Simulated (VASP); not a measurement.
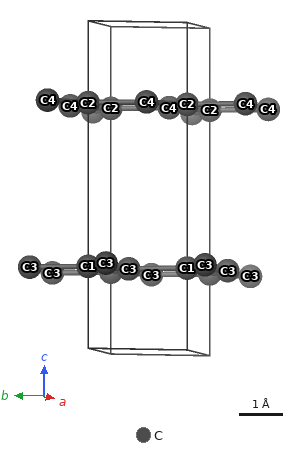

A crystal of C (set up in P6_3/mmc), before the relaxation. Style: ball-and-stick. Shown: the cell of the calculation, from a free direction.

The run lets cell and atoms move.

These are results of VASP 6.6.1, Kohn-Sham DFT of a periodic cell, PBE with D3(BJ), VASP PAW PBE potentials, recommended, not measurements.

The input:
```
SYSTEM = C
PREC = Accurate ; ENCUT = 200
EDIFF = 1E-7 ; ISMEAR = 0
SIGMA = 0.02 ; LREAL = .False.
LASPH = .True. ; NELM = 100
ALGO = Normal ; ISIF = 3
LWAVE = .False. ; LCHARG = .False.
GGA = PE ; IVDW = 12
IBRION = 2 ; NSW = 80
EDIFFG = -0.002 ; KPAR = 4
```

Command:
```bash
cat potpaw_PBE.64/C/POTCAR > POTCAR
mpirun -np 4 vasp_std > vasp.out
```

The structure:
```xyz
4
Lattice="2.4673 0.0000 0.0000 -1.2336 2.1367 0.0000 0.0000 0.0000 7.8031" Properties=species:S:1:pos:R:3 pbc="T T T"
C     0.0000    0.0000    1.9508
C     0.0000    0.0000    5.8523
C     0.0000    1.4245    1.9508
C     1.2336    0.7122    5.8523
```

### Where does the relaxation end?

Over 16 geometry steps the energy falls by 810 meV per atom. All forces vanish by symmetry, so only the cell relaxes. The pressure goes from −60.80 to 0.01 GPa. No atom moves by more than 0.005 Å relative to the cell. The volume changes by −34.2 %, with a = b 2.467 → 2.372 Å (−3.9 %), c 7.803 → 5.552 Å (−28.8 %). Near-neighbour distances that change, for instance: C1–C3 1.424 → 1.369 Å. The space group stays P6_3/mmc (No. 194). At step 1 the optimiser overshot: the energy rose above the start, and later steps came back. The volume changes by over a tenth within one run on a fixed set of plane waves, so the end point should be relaxed again from the new cell.

The end point in the same view:

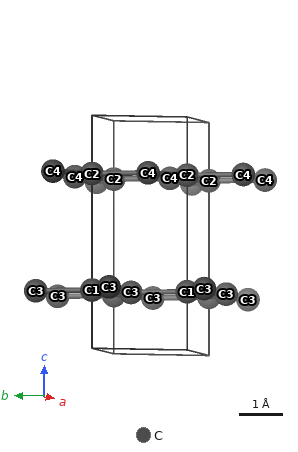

Cost: the PBE+D3(BJ) cell relaxation behind this (4 atoms in its input) took 34 s (wall time) on 4 MPI ranks of Intel Xeon Platinum 8375C (Ice Lake). The host was shared with other jobs.

A second look at the settings:

There is a fault in the input of the VASP run above. ENCUT = 200 eV lies below the default cutoff (ENMAX) of the C potential. An incomplete basis shows most in the stress, where it acts as a false pressure (Pulay stress), and so also in a relaxed cell. The usual choice for stresses is about 1.3 times the largest ENMAX.

The run was repeated with this line in the INCAR, and nothing else changed:

```
ENCUT = 520
```

|  | first run | second run |
| --- | --- | --- |
| relaxed volume per atom (Å³) | 6.76 | 8.80 |
| relaxed length of the first cell vector (Å) | 2.372 | 2.466 |
| relaxed length of the third cell vector (Å) | 5.552 | 6.680 |

With the change the relaxed volume per atom grows by 2.04 Å³ (30 %). As far as this setting goes, the second run's values are the better ones. But the second run ends far from its input cell, whose plane waves it kept, so it should be relaxed again from there. The other settings and the input cell are as before, and weren't tested.

Both runs used VASP 6.6.1, the later one in a build with local bug fixes that don't change this comparison. The second took 174 s on one core of an Intel Xeon 6975P-C, on a shared host.
